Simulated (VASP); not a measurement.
System: rocksalt PbS, space group Fm-3m, 2 atoms in the primitive cell; cubic a = 5.931 Å. Starting point: HSE06, VASP PAW PBE potentials, release 64 (Pb_d_GW, S_GW), no spin polarisation, no spin-orbit coupling, 4×4×4 k mesh, 450 eV cutoff, Gaussian smearing of 0.01 eV (VASP 6.6.1). Many-body step: G0W0 with GW iterations 1, cutoff of the response function 100 eV, frequency points 50 and empty bands 118.

In HSE06 the smallest gap over these k points is 0.84 eV, with direct gaps of 0.83 eV at L, 4.02 eV at W and 8.28 eV at X.

**What does G0W0 give?**

Over the k points that were corrected, the smallest gap goes from 0.84 eV in HSE06 (direct at L) to 1.43 eV in G0W0 (direct at L), a change of +0.59 eV (+71 %). Counted from the valence top, the lowest empty level moves by +0.59 eV at L, +0.58 eV at W and +0.47 eV at X; over the 8 points that were corrected the shifts run from +0.47 to +0.70 eV: a spread of 0.23 eV on a mean of 0.60 eV, so one scissor shift doesn't describe this level. The top filled level also moves against the valence top, by +0.25 eV at Γ. The quasiparticle weight (renormalisation factor) lies between 0.81 and 0.85 for the top filled and first empty levels.

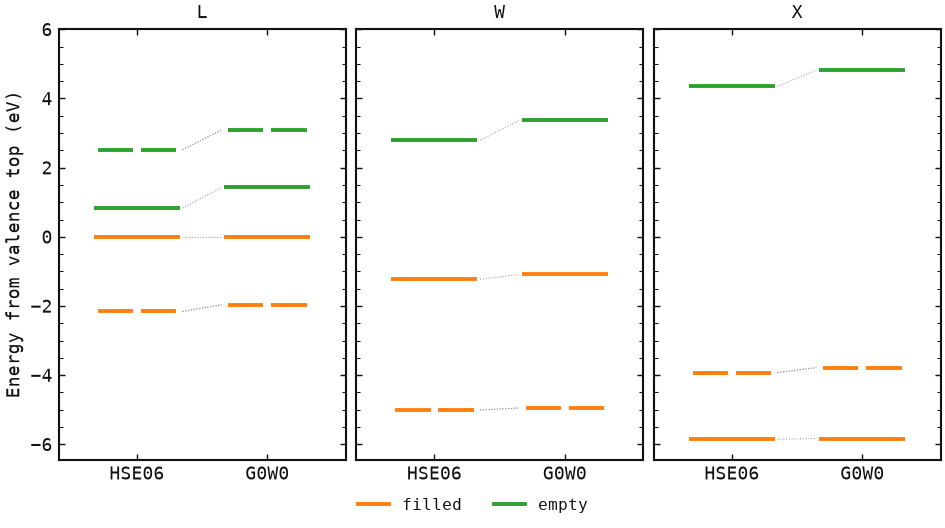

Levels at L, W and X in HSE06 and in G0W0, each set counted from its own valence top.

| k point | HSE06 direct gap (eV) | G0W0 direct gap (eV) |
| --- | --- | --- |
| L | 0.83 | 1.43 |
| W | 4.02 | 4.46 |
| X | 8.28 | 8.60 |

The k mesh is coarse (spacing up to 0.46 Å⁻¹), so the values aren't converged, least of all with exact exchange. Bands, screening cutoff and mesh are small and nothing is extrapolated, so the quasiparticle values aren't converged. The PAW data sets were made with another functional. Spin-orbit coupling is left out, which matters for Pb. The cell was derived from a database entry in an earlier step, so it needn't be the measured one.

Run time: the VASP run behind this (2 atoms in its input) took 25 min on one MPI rank of Intel Xeon 6975P-C (Granite Rapids). Command: `mpirun -np 1 vasp_std > vasp.out`. The host was shared with other jobs, which can slow a run.

Follow-up:

The output of the VASP run above holds a warning:

```
Automatic setting of frequency mesh for GW failed. Frequency mesh
properly not suitable for determining QP energies. Consider
increasing number of kpoints.
```

The frequency grid, with NOMEGA = 50 and OMEGAMAX left to VASP, is too coarse for a Kohn–Sham gap of 0.84 eV. The warning speaks of k-points, but it appears when OMEGAMAX/NOMEGA is more than about half the Kohn–Sham gap, and a denser frequency grid ends it on the same k mesh.

The run was repeated with these lines in the INCAR, all else as before:

```
NOMEGA = 96
OMEGAMAX = 30
```

The warning no longer appears. A third run, with NOMEGA = 192, tests whether that is enough.

|  | first run | second run | third run |
| --- | --- | --- | --- |
| quasiparticle gap (eV) | 1.43 | 0.85 | 0.83 |

The coarse grid made the gap 0.58 eV wider than the second run's. Refining further moves it by only 0.02 eV, so about 0.83 eV is the value to keep from these settings. The k mesh, the bands and the response cutoff are unchanged, so this says nothing about their convergence.

All runs used VASP 6.6.1, the later ones in a build with local bug fixes that don't change this comparison. The second took 58 min on one core of an Intel Xeon Platinum 8375C, on a shared host.
